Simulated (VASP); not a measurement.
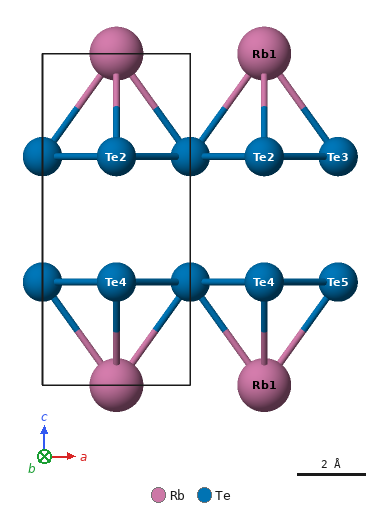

Crystalline RbTe₄ (a generated structure, set up in P4/mmm), before the relaxation. A ball-and-stick model of the cell of the calculation, repeated 2 × 1 × 1 with one cell outlined, seen along the b axis.

The run lets cell and atoms move.

Level of theory: Kohn-Sham DFT of a periodic cell, PBE with D3(BJ), VASP PAW PBE potentials, recommended in VASP.

Input
```
SYSTEM = RbTe4
PREC = Accurate ; ENCUT = 600
EDIFF = 1E-6 ; ISMEAR = 0
SIGMA = 0.1 ; LREAL = .FALSE.
LASPH = .TRUE. ; NELM = 80
ALGO = Fast ; ISIF = 3
LWAVE = .FALSE. ; LCHARG = .FALSE.
GGA = PE ; IVDW = 12
IBRION = 2 ; NSW = 100
EDIFFG = -0.01
```

Command:
```bash
cat potpaw_PBE.64/Rb_sv/POTCAR potpaw_PBE.64/Te/POTCAR > POTCAR
mpirun -np 1 vasp_std > vasp.out
```

The structure:
```
Rb Te
1.0
     4.34810    0.00000    0.00000
     0.00000    4.34810    0.00000
     0.00000    0.00000    9.75097
Rb Te
1 4
Direct
  0.50000 0.50000 0.00000
  0.50000 0.00000 0.68922
  0.00000 0.50000 0.68922
  0.50000 0.00000 0.31078
  0.00000 0.50000 0.31078
```

### What does the optimiser find from here?

The energy falls by 1.1 meV per cell of the calculation in 9 geometry steps. The largest force component goes from 0.016 to 0.0014 eV/Å. Pressure: 0.20 GPa at the start and 0.01 GPa at the end. The largest moves relative to the cell, 0.013 Å, are those of Te2, Te3, Te4 and Te5. Te4 goes along −c. Rb stays in place. The volume changes by +0.7 %, with a = b 4.348 → 4.353 Å (+0.1 %), c 9.751 → 9.796 Å (+0.5 %). The space group stays P4/mmm (No. 123). It ran on 1 thread of Intel(R) Xeon(R) Platinum 8488C (Sapphire Rapids), with other jobs on the host.

History of the run:

```json
{"step": "0", "E − E(0), meV/atom": "0.00", "largest force component, eV/Å": "0.0164", "pressure, GPa": "0.20", "volume, Å³/atom": "36.870"}
{"step": "1", "E − E(0), meV/atom": "-0.11", "largest force component, eV/Å": "0.0140", "pressure, GPa": "-0.06", "volume, Å³/atom": "37.117"}
{"step": "2", "E − E(0), meV/atom": "-0.12", "largest force component, eV/Å": "0.0145", "pressure, GPa": "-0.01", "volume, Å³/atom": "37.058"}
{"step": "3", "E − E(0), meV/atom": "-0.12", "largest force component, eV/Å": "0.0149", "pressure, GPa": "0.00", "volume, Å³/atom": "37.052"}
{"step": "4", "E − E(0), meV/atom": "-0.14", "largest force component, eV/Å": "0.0143", "pressure, GPa": "0.01", "volume, Å³/atom": "37.070"}
{"step": "5", "E − E(0), meV/atom": "-0.17", "largest force component, eV/Å": "0.0143", "pressure, GPa": "0.00", "volume, Å³/atom": "37.124"}
{"step": "6", "E − E(0), meV/atom": "-0.18", "largest force component, eV/Å": "0.0114", "pressure, GPa": "-0.02", "volume, Å³/atom": "37.150"}
{"step": "7", "E − E(0), meV/atom": "-0.19", "largest force component, eV/Å": "0.0062", "pressure, GPa": "-0.06", "volume, Å³/atom": "37.192"}
{"step": "8", "E − E(0), meV/atom": "-0.20", "largest force component, eV/Å": "0.0046", "pressure, GPa": "-0.05", "volume, Å³/atom": "37.174"}
{"step": "9", "E − E(0), meV/atom": "-0.21", "largest force component, eV/Å": "0.0014", "pressure, GPa": "0.01", "volume, Å³/atom": "37.117"}
```

The PBE+D3(BJ) cell relaxation behind this (5 atoms in its input) took 18 min (wall time) on one MPI rank of Intel Xeon Platinum 8488C (Sapphire Rapids). The machine was shared with other jobs.

A second look at the settings:

The output of the VASP run above holds a warning:

```
Your highest band is occupied at some k-points! Unless you are
performing a calculation for an insulator or semiconductor, without
unoccupied bands, you have included TOO FEW BANDS!! Please increase
the parameter NBANDS in file INCAR to ensure that the highest band
is unoccupied at all k-points. It is always recommended to include
a few unoccupied bands to accelerate the convergence of
molecular-dynamics runs (even for insulators or semiconductors),
since the presence of unoccupied bands improves wavefunction
prediction and helps to suppress 'band-crossings'.
```

With 20 bands the highest one wasn't always empty. A run without an empty band can't tell whether further states should be occupied, and if they should, its results are off.

The run was repeated with this line in the INCAR, and nothing else changed:

```
NBANDS = 28
```

The warning no longer appears.

|  | first run | second run |
| --- | --- | --- |
| relaxed volume per atom (Å³) | 37.12 | 37.13 |
| relaxed length of the first cell vector (Å) | 4.353 | 4.353 |
| relaxed length of the third cell vector (Å) | 9.796 | 9.797 |

Here the values hardly move, which could only be known by checking.

Both runs used VASP 6.6.1, the later one in a build with local bug fixes. The second took 43 min on one core of an Intel Xeon Platinum 8375C, on a shared host.
